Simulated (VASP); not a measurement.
# Geometry relaxation, with input and output: Ga$_{2}$PN (part 3 of 4)

The same run, continued: Ga$_{2}$PN (P1, 8 atoms in the cell); Kohn-Sham DFT of a periodic cell, PBE, VASP PAW PBE potentials, recommended, no spin polarisation (VASP 6.6.1); cutoff 520 eV, 5×5×5 k-mesh, Gaussian smearing of 0.05 eV. The structure was built on a prototype by a generator; it need not be a known phase.

Geometry of the input (Å; fractional positions):
```
-2.5939  2.5553  4.9841
2.5767  -2.5523  4.9738
2.5453  2.5037  -4.9826
Ga 0.5863  0.6315  0.4504
Ga 0.1905  0.1198  0.5590
Ga 0.8627  0.4193  0.0401
Ga 0.3742  0.8071  0.9204
P  0.9887  0.0032  0.9863
P  0.7568  0.2567  0.5098
N  0.4879  0.5044  0.9918
N  0.2330  0.7496  0.4912
```

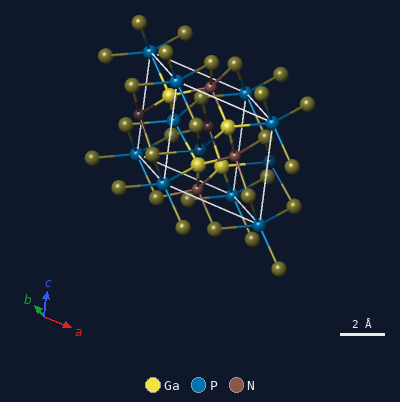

Figure 1. The geometry at step 4, counting from 0 (ball-and-stick view of the reduced cell, seen slightly off an axis; neighbours outside the cell are drawn fainter).

## Parts of OUTCAR, continued
```
  energy  without entropy=      -41.4853587647  energy(sigma->0) =      -41.48535876

--------------------------------------- Ionic step       15  -------------------------------------------

 number of electron      72.0000003 magnetization

 Free energy of the ion-electron system (eV)
  ---------------------------------------------------
  ext. energy  EPLUGINS =         0.00000000
  ---------------------------------------------------
  free energy    TOTEN  =       -41.48626779 eV

  energy without entropy =      -41.48626779  energy(sigma->0) =      -41.48626779

 E-fermi :   5.1737     XC(G=0): -10.6079

 val. band max:        4.9501834686   @ k =   0.0000   0.0000   0.0000
 cond. band min:       6.0805829899   @ k =   0.0000   0.0000   0.0000
 fundamental gap:      1.1303995213
 Fermi energy:         5.1737422289

 k-point     1 :       0.0000    0.0000    0.0000
  band No.  band energies     occupation
      1     -10.6126      2.00000
      2     -10.2543      2.00000
      3      -9.3687      2.00000
      4      -9.2599      2.00000
      5      -9.2467      2.00000
      6      -9.2462      2.00000
      7      -9.2202      2.00000
      8      -9.1766      2.00000
      9      -9.1606      2.00000
     10      -9.1605      2.00000
     11      -9.1383      2.00000
     12      -9.1382      2.00000
     13      -9.1229      2.00000
     14      -9.0926      2.00000
     15      -9.0871      2.00000
     16      -9.0681      2.00000
     17      -9.0670      2.00000
     18      -9.0663      2.00000
     19      -9.0498      2.00000
     20      -9.0494      2.00000
     21      -8.7589      2.00000
     22      -7.4844      2.00000
     23      -5.2666      2.00000
     24      -3.7535      2.00000
     25      -1.6112      2.00000
     26      -1.1737      2.00000
     27      -1.1722      2.00000
     28       1.0106      2.00000
     29       1.0115      2.00000
     30       1.0925      2.00000
     31       1.5907      2.00000
     32       2.4888      2.00000
     33       2.4910      2.00000
     34       4.7256      2.00000
     35       4.7311      2.00000
     36       4.9502      2.00000
     37       6.0806      0.00000
     38       6.8979      0.00000
     39       7.7785      0.00000
     40       9.5974      0.00000
     41      10.1302      0.00000
     42      10.8180      0.00000
     43      10.8232      0.00000

 k-point     2 :       0.2000   -0.0000    0.0000
  band No.  band energies     occupation
      1     -10.5727      2.00000
      2     -10.2727      2.00000
      3      -9.3592      2.00000
      4      -9.2675      2.00000
      5      -9.2513      2.00000
      6      -9.2323      2.00000
      7      -9.2118      2.00000
      8      -9.1809      2.00000
      9      -9.1687      2.00000
     10      -9.1556      2.00000
     11      -9.1520      2.00000
     12      -9.1459      2.00000
     13      -9.1166      2.00000
     14      -9.0961      2.00000
     15      -9.0933      2.00000
     16      -9.0751      2.00000
     17      -9.0686      2.00000
     18      -9.0611      2.00000
     19      -9.0523      2.00000
     20      -9.0467      2.00000
     21      -8.6272      2.00000
     22      -7.5548      2.00000
     23      -5.4291      2.00000
     24      -4.0462      2.00000
     25      -1.4743      2.00000
     26      -1.1564      2.00000
     27      -0.9151      2.00000
     28       0.7054      2.00000
     29       1.0818      2.00000
     30       1.6119      2.00000
     31       1.8346      2.00000
     32       2.4174      2.00000
     33       2.6746      2.00000
     34       3.4807      2.00000
     35       4.3522      2.00000
     36       4.8489      2.00000
     37       7.3099      0.00000
     38       7.7475      0.00000
     39       8.2094      0.00000
     40       9.1772      0.00000
     41       9.6741      0.00000
     42      10.1594      0.00000
     43      10.8176      0.00000

 k-point     3 :       0.4000   -0.0000    0.0000
  band No.  band energies     occupation
      1     -10.4987      2.00000
      2     -10.3138      2.00000
      3      -9.3324      2.00000
      4      -9.2898      2.00000
      5      -9.2463      2.00000
      6      -9.2171      2.00000
      7      -9.1982      2.00000
      8      -9.1952      2.00000
      9      -9.1866      2.00000
     10      -9.1666      2.00000
     11      -9.1570      2.00000
     12      -9.1356      2.00000
     13      -9.1165      2.00000
     14      -9.1051      2.00000
     15      -9.0962      2.00000
     16      -9.0861      2.00000
     17      -9.0746      2.00000
     18      -9.0603      2.00000
     19      -9.0479      2.00000
     20      -9.0453      2.00000
     21      -8.3131      2.00000
     22      -7.7396      2.00000
     23      -5.7533      2.00000
     24      -4.4513      2.00000
     25      -1.2458      2.00000
     26      -1.0677      2.00000
     27      -0.1185      2.00000
     28       0.6988      2.00000
     29       1.0962      2.00000
     30       1.3200      2.00000
     31       2.0328      2.00000
     32       2.1930      2.00000
     33       2.8021      2.00000
     34       3.4349      2.00000
     35       3.5094      2.00000
     36       4.6383      2.00000
     37       7.9368      0.00000
     38       8.7514      0.00000
     39       9.1016      0.00000
     40       9.4096      0.00000
     41       9.6766      0.00000
     42       9.9076      0.00000
     43      10.6112      0.00000

 k-point     4 :      -0.0000    0.2000   -0.0000
  band No.  band energies     occupation
      1     -10.5727      2.00000
      2     -10.2727      2.00000
      3      -9.3592      2.00000
      4      -9.2666      2.00000
      5      -9.2517      2.00000
      6      -9.2326      2.00000
      7      -9.2119      2.00000
      8      -9.1809      2.00000
      9      -9.1688      2.00000
     10      -9.1555      2.00000
     11      -9.1526      2.00000
     12      -9.1454      2.00000
     13      -9.1165      2.00000
     14      -9.0960      2.00000
     15      -9.0932      2.00000
     16      -9.0749      2.00000
     17      -9.0688      2.00000
     18      -9.0614      2.00000
     19      -9.0521      2.00000
     20      -9.0469      2.00000
     21      -8.6269      2.00000
     22      -7.5546      2.00000
     23      -5.4281      2.00000
     24      -4.0465      2.00000
     25      -1.4738      2.00000
     26      -1.1612      2.00000
     27      -0.9123      2.00000
     28       0.7020      2.00000
     29       1.0773      2.00000
     30       1.6122      2.00000
     31       1.8371      2.00000
     32       2.4170      2.00000
     33       2.6789      2.00000
     34       3.4860      2.00000
     35       4.3474      2.00000
     36       4.8472      2.00000
     37       7.3108      0.00000
     38       7.7485      0.00000
     39       8.2108      0.00000
     40       9.1839      0.00000
     41       9.6727      0.00000
     42      10.1532      0.00000
     43      10.8274      0.00000

 k-point     5 :       0.2000    0.2000   -0.0000
  band No.  band energies     occupation
      1     -10.5234      2.00000
      2     -10.3009      2.00000
      3      -9.3504      2.00000
      4      -9.2872      2.00000
      5      -9.2412      2.00000
      6      -9.2287      2.00000
      7      -9.1997      2.00000
      8      -9.1818      2.00000
      9      -9.1771      2.00000
     10      -9.1636      2.00000
     11      -9.1595      2.00000
     12      -9.1435      2.00000
     13      -9.1136      2.00000
     14      -9.1019      2.00000
     15      -9.0929      2.00000
     16      -9.0857      2.00000
     17      -9.0695      2.00000
     18      -9.0569      2.00000
     19      -9.0457      2.00000
     20      -9.0454      2.00000
     21      -8.4602      2.00000
     22      -7.6605      2.00000
     23      -5.5076      2.00000
     24      -4.4114      2.00000
     25      -1.4417      2.00000
     26      -1.2005      2.00000
     27      -0.7653      2.00000
     28       1.1214      2.00000
     29       1.2535      2.00000
     30       1.6237      2.00000
     31       1.6663      2.00000
     32       2.4204      2.00000
     33       2.9528      2.00000
     34       3.2766      2.00000
     35       4.4743      2.00000
     36       4.7125      2.00000
     37       7.3130      0.00000
     38       7.7706      0.00000
     39       8.2883      0.00000
     40       8.9972      0.00000
     41       9.4916      0.00000
     42      10.3746      0.00000
     43      10.5036      0.00000

 [... the levels of 18 k-points are left out ...]

 k-point    24 :       0.0000    0.4000    0.2000
  band No.  band energies     occupation
      1     -10.4645      2.00000
      2     -10.3405      2.00000
      3      -9.3297      2.00000
      4      -9.3051      2.00000
      5      -9.2372      2.00000
      6      -9.2202      2.00000
      7      -9.2026      2.00000
      8      -9.1925      2.00000
      9      -9.1869      2.00000
     10      -9.1693      2.00000
     11      -9.1628      2.00000
     12      -9.1436      2.00000
     13      -9.1187      2.00000
     14      -9.1082      2.00000
     15      -9.0902      2.00000
     16      -9.0859      2.00000
     17      -9.0673      2.00000
     18      -9.0564      2.00000
     19      -9.0454      2.00000
     20      -9.0439      2.00000
     21      -8.1743      2.00000
     22      -7.7999      2.00000
     23      -5.6727      2.00000
     24      -4.6785      2.00000
     25      -1.4596      2.00000
     26      -1.1741      2.00000
     27      -0.3274      2.00000
     28       0.1199      2.00000
     29       1.3203      2.00000
     30       1.6808      2.00000
     31       2.4002      2.00000
     32       2.5590      2.00000
     33       3.1345      2.00000
     34       3.4677      2.00000
     35       3.8143      2.00000
     36       4.5011      2.00000
     37       7.5496      0.00000
     38       8.2796      0.00000
     39       9.0741      0.00000
     40       9.3759      0.00000
     41       9.7838      0.00000
     42      10.2438      0.00000
     43      10.7884      0.00000

 [... further k-points ...]

------------------------ aborting loop because EDIFF is reached ----------------------------------------

  FORCE on cell =-STRESS in cart. coord.  units (eV):
  Direction    XX          YY          ZZ          XY          YZ          ZX
  --------------------------------------------------------------------------------------
  -------------------------------------------------------------------------------------
  Total        0.1626912      0.0962057      0.1098570      0.0367063     -0.0101292      0.0021072
  in kB        2.0657816      1.2215772      1.3949158      0.4660799     -0.1286161      0.0267560
  external PRESSURE =       1.5607582 kB  Pullay stress =       0.0000000 kB

 VOLUME and BASIS-vectors are now :
 -----------------------------------------------------------------------------
  energy-cutoff  :      520.00
  volume of cell :      126.18
      direct lattice vectors                 reciprocal lattice vectors
    -2.522524896  2.526562309  4.951699356    -0.000008512  0.197997086  0.100920213
     2.524512474 -2.523756235  4.951613293     0.198144760  0.000006994  0.100936544
     2.521634627  2.523304593 -4.950301593     0.198188748  0.198059987 -0.000095896

 POSITION                                       TOTAL-FORCE (eV/Angst)
 -----------------------------------------------------------------------------------
      1.25083      0.95735      3.73088        -0.001086     -0.002322     -0.020230
      1.24986      1.53208     -1.22405        -0.017043      0.005467     -0.007169
     -0.98401      1.24274      6.20316        -0.017856      0.004581      0.004087
      3.48314      1.24132      1.25275         0.003497      0.011472      0.012833
      2.51085      2.50651      4.96660         0.021875      0.006316      0.011629
     -0.01398      2.50503      2.49095         0.010993     -0.002372     -0.005780
      2.51139      2.50562      0.01547        -0.010059     -0.013515     -0.002922
      2.50967     -0.01881      2.49010         0.009680     -0.009627      0.007553
 -----------------------------------------------------------------------------------
    total drift:                               -0.016268      0.013826      0.016625

  FREE ENERGIE OF THE ION-ELECTRON SYSTEM (eV)
  ---------------------------------------------------
  free  energy   TOTEN  =       -41.4862677916 eV

  energy  without entropy=      -41.4862677916  energy(sigma->0) =      -41.48626779

 reached required accuracy - stopping structural energy minimisation
```

## CONTCAR
```
Ga2PN
   1.00000000000000
    -2.5225248961651467    2.5265623091280869    4.9516993562725551
     2.5245124738342284   -2.5237562351837730    4.9516132927900820
     2.5216346271533969    2.5233045929247200   -4.9503015933535197
  Ga              P               N
     4     2     2
Direct
     0.5660632052230862    0.6244340098984189    0.4371562979777498
     0.1798048218030159    0.1241130010859915    0.5512686651443379
     0.8720917183504308    0.4311569750123239    0.0505216174511947
     0.3721757609400671    0.8166231828315159    0.9360541290420695
     0.9974909691276749    0.9988412803572256    0.9935862236732524
     0.7473749836376492    0.2486750708828224    0.4931359887789736
     0.4976449651463402    0.4991964668500423    0.9939899328222876
     0.2475548557717318    0.7486197130816592    0.4934233551101402

  0.00000000E+00  0.00000000E+00  0.00000000E+00
  0.00000000E+00  0.00000000E+00  0.00000000E+00
  0.00000000E+00  0.00000000E+00  0.00000000E+00
  0.00000000E+00  0.00000000E+00  0.00000000E+00
  0.00000000E+00  0.00000000E+00  0.00000000E+00
  0.00000000E+00  0.00000000E+00  0.00000000E+00
  0.00000000E+00  0.00000000E+00  0.00000000E+00
  0.00000000E+00  0.00000000E+00  0.00000000E+00
```

## Trajectory as extended XYZ (Å, eV, eV/Å), 15 frames, from step=0 to step=14
```
8
Lattice="-2.5939 2.5553 4.9841 2.5767 -2.5523 4.9738 2.5453 2.5037 -4.9826" Properties=species:S:1:pos:R:3:forces:R:3 step=0 energy=-41.16249
Ga    1.2529    1.0140    3.8189   -0.2554  -0.8588  -1.0067
Ga    1.2375    1.5807   -1.2398    0.1142  -0.7743  -0.2027
Ga   -1.0553    1.2347    6.1856    0.7241  -0.0955   0.3231
Ga    3.4517    1.2009    1.2934    1.0887   0.2214  -0.3203
P    -0.0460    4.9878    0.0295    0.1769   1.3780   0.1668
P    -0.0040    2.5550    2.5089   -0.6841  -0.6071   0.1690
N     2.5587    2.4426   -0.0011   -0.4203   0.4522   0.1692
N     2.5773   -0.0878    2.4419   -0.7441   0.2841   0.7018
8
Lattice="-2.5165 2.4900 4.9319 2.5440 -2.5302 4.9668 2.5263 2.5405 -4.9524" Properties=species:S:1:pos:R:3:forces:R:3 step=1 energy=-41.44400
Ga    1.2562    0.9651    3.7493    0.2556  -0.2197  -0.1897
Ga    1.2427    1.5544   -1.2433    0.0510  -0.1338   0.1153
Ga   -0.9684    1.1848    6.1545   -0.0412   0.1419   0.3409
Ga    3.4888    1.2394    1.2808    0.2115  -0.0580  -0.0221
P     0.0111   -0.0048    0.0358   -0.1627  -0.0249  -0.2131
P     0.0035    2.5004    2.4910   -0.0697  -0.1725  -0.1958
N     2.5413    2.4797    0.0077   -0.0642   0.1047  -0.0781
N     2.5262   -0.0553    2.4727   -0.1803   0.3623   0.2425
8
Lattice="-2.5106 2.4850 4.9279 2.5415 -2.5285 4.9662 2.5248 2.5433 -4.9501" Properties=species:S:1:pos:R:3:forces:R:3 step=2 energy=-41.44567
Ga    1.2564    0.9613    3.7440    0.2775  -0.1649  -0.1208
Ga    1.2431    1.5524   -1.2435    0.0428  -0.0800   0.1416
Ga   -0.9618    1.1810    6.1521   -0.1070   0.1690   0.3463
Ga    3.4916    1.2423    1.2798    0.1287  -0.0698   0.0011
P     0.0118    0.0003    0.0364   -0.1651  -0.1324  -0.2398
P     0.0040    2.4963    2.4896   -0.0180  -0.1450  -0.2236
N     2.5400    2.4826    0.0083   -0.0313   0.0721  -0.1048
N     2.5223   -0.0528    2.4750   -0.1277   0.3508   0.2000
8
Lattice="-2.5238 2.5067 4.9367 2.5312 -2.5287 4.9520 2.5190 2.5243 -4.9479" Properties=species:S:1:pos:R:3:forces:R:3 step=3 energy=-41.47399
Ga    1.2525    0.9537    3.7310    0.0420  -0.0388  -0.0245
Ga    1.2388    1.5388   -1.2364    0.0705  -0.0374   0.0301
Ga   -0.9802    1.2068    6.1720   -0.0465   0.0896   0.0566
Ga    3.4837    1.2301    1.2723   -0.0340  -0.0326  -0.1684
P     0.0044   -0.0005    0.0253   -0.1301  -0.1829  -0.0496
P    -0.0149    2.4935    2.4835    0.0263   0.0054   0.0112
N     2.5193    2.4798    0.0033   -0.0069   0.0875   0.0578
N     2.4993   -0.0385    2.4803    0.0788   0.1091   0.0869
8
Lattice="-2.5261 2.5106 4.9382 2.5294 -2.5287 4.9494 2.5179 2.5209 -4.9475" Properties=species:S:1:pos:R:3:forces:R:3 step=4 energy=-41.47490
Ga    1.2518    0.9523    3.7287    0.0037  -0.0195  -0.0084
Ga    1.2380    1.5363   -1.2351    0.0771  -0.0313   0.0106
Ga   -0.9835    1.2114    6.1756   -0.0498   0.0712   0.0101
Ga    3.4822    1.2279    1.2709   -0.0656  -0.0300  -0.1994
P     0.0030   -0.0006    0.0234   -0.1200  -0.1910  -0.0171
P    -0.0183    2.4930    2.4824    0.0386   0.0381   0.0544
N     2.5156    2.4793    0.0025   -0.0005   0.0925   0.0840
N     2.4952   -0.0359    2.4813    0.1164   0.0700   0.0656
8
Lattice="-2.5304 2.5259 4.9562 2.5249 -2.5244 4.9530 2.5272 2.5216 -4.9554" Properties=species:S:1:pos:R:3:forces:R:3 step=5 energy=-41.48264
Ga    1.2534    0.9606    3.7351   -0.0456  -0.0137   0.0043
Ga    1.2463    1.5370   -1.2340    0.0410  -0.0355   0.0412
Ga   -0.9916    1.2318    6.1965    0.0221   0.0549   0.0543
Ga    3.4845    1.2358    1.2627    0.0054   0.0208  -0.0826
P    -0.0078    5.0370    0.0211   -0.0567  -0.0577  -0.0343
P    -0.0169    2.5059    2.4935   -0.0070  -0.0027   0.0060
N     2.5197    2.4955    0.0086   -0.0405   0.0506   0.0369
N     2.4994   -0.0214    2.4903    0.0813  -0.0168  -0.0260
8
Lattice="-2.5307 2.5270 4.9575 2.5246 -2.5241 4.9532 2.5278 2.5217 -4.9560" Properties=species:S:1:pos:R:3:forces:R:3 step=6 energy=-41.48278
Ga    1.2535    0.9612    3.7356   -0.0537  -0.0116   0.0060
Ga    1.2468    1.5370   -1.2339    0.0373  -0.0354   0.0408
Ga   -0.9922    1.2332    6.1980    0.0299   0.0503   0.0535
Ga    3.4846    1.2363    1.2621    0.0101   0.0244  -0.0671
P    -0.0080    5.0375    0.0215   -0.0526  -0.0479  -0.0359
P    -0.0168    2.5068    2.4943   -0.0098  -0.0054   0.0017
N     2.5200    2.4966    0.0090   -0.0421   0.0475   0.0331
N     2.4997   -0.0203    2.4910    0.0808  -0.0220  -0.0320
8
Lattice="-2.5313 2.5292 4.9600 2.5240 -2.5235 4.9537 2.5291 2.5218 -4.9571" Properties=species:S:1:pos:R:3:forces:R:3 step=7 energy=-41.48290
Ga    1.2537    0.9624    3.7365   -0.0556  -0.0110   0.0048
Ga    1.2480    1.5371   -1.2338    0.0330  -0.0391   0.0521
Ga   -0.9933    1.2361    6.2009    0.0356   0.0520   0.0597
Ga    3.4849    1.2374    1.2609    0.0198   0.0288  -0.0524
P    -0.0083    5.0383    0.0225   -0.0431  -0.0306  -0.0396
P    -0.0166    2.5086    2.4958   -0.0175  -0.0102  -0.0049
N     2.5206    2.4989    0.0098   -0.0478   0.0430   0.0257
N     2.5003   -0.0183    2.4922    0.0758  -0.0328  -0.0454
8
Lattice="-2.5309 2.5278 4.9584 2.5244 -2.5238 4.9534 2.5283 2.5217 -4.9564" Properties=species:S:1:pos:R:3:forces:R:3 step=8 energy=-41.48286
Ga    1.2536    0.9617    3.7359   -0.0435  -0.0243  -0.0022
Ga    1.2473    1.5370   -1.2339    0.0524  -0.0470   0.0578
Ga   -0.9926    1.2344    6.1991    0.0204   0.0706   0.0739
Ga    3.4848    1.2367    1.2616    0.0094   0.0233  -0.0895
P    -0.0081    5.0378    0.0219   -0.0519  -0.0418  -0.0374
P    -0.0167    2.5075    2.4949   -0.0153  -0.0053   0.0003
N     2.5202    2.4975    0.0093   -0.0474   0.0487   0.0324
N     2.4999   -0.0195    2.4915    0.0759  -0.0242  -0.0354
```

(Continued in part 4 of 4.)

The PBE cell relaxation behind this (8 atoms in its input) took 5.2 min of wall time on 4 MPI ranks of Intel Xeon 6975P-C (Granite Rapids). Command: `mpirun -np 4 vasp_std > vasp.out`. The host was shared with other jobs, which can slow a run.

Follow-up:

There is a warning in the output of the VASP run above:

```
You have a (more or less) 'small supercell' and for smaller cells
it is recommended to use the reciprocal-space projection scheme!
The real-space optimization is not efficient for small cells and it
is also less accurate ...
Therefore, set LREAL=.FALSE. in the INCAR file.
```

LREAL = Auto evaluates the projectors on a real-space grid. That approximation is meant to save time in large cells, and LREAL = .FALSE. avoids its error.

So the calculation was run again with this line in the INCAR, all else as before:

```
LREAL = .FALSE.
```

The warning no longer appears.

|  | first run | second run |
| --- | --- | --- |
| energy per atom, σ → 0 (eV) | -5.1858 | -5.1860 |
| relaxed volume per atom (Å³) | 15.77 | 15.77 |

Here the values hardly move, which could only be known by checking.

Both runs used VASP 6.6.1, the later one in a build with local bug fixes. The second took 20 min on one core of an Intel Xeon 6975P-C, on a shared host.
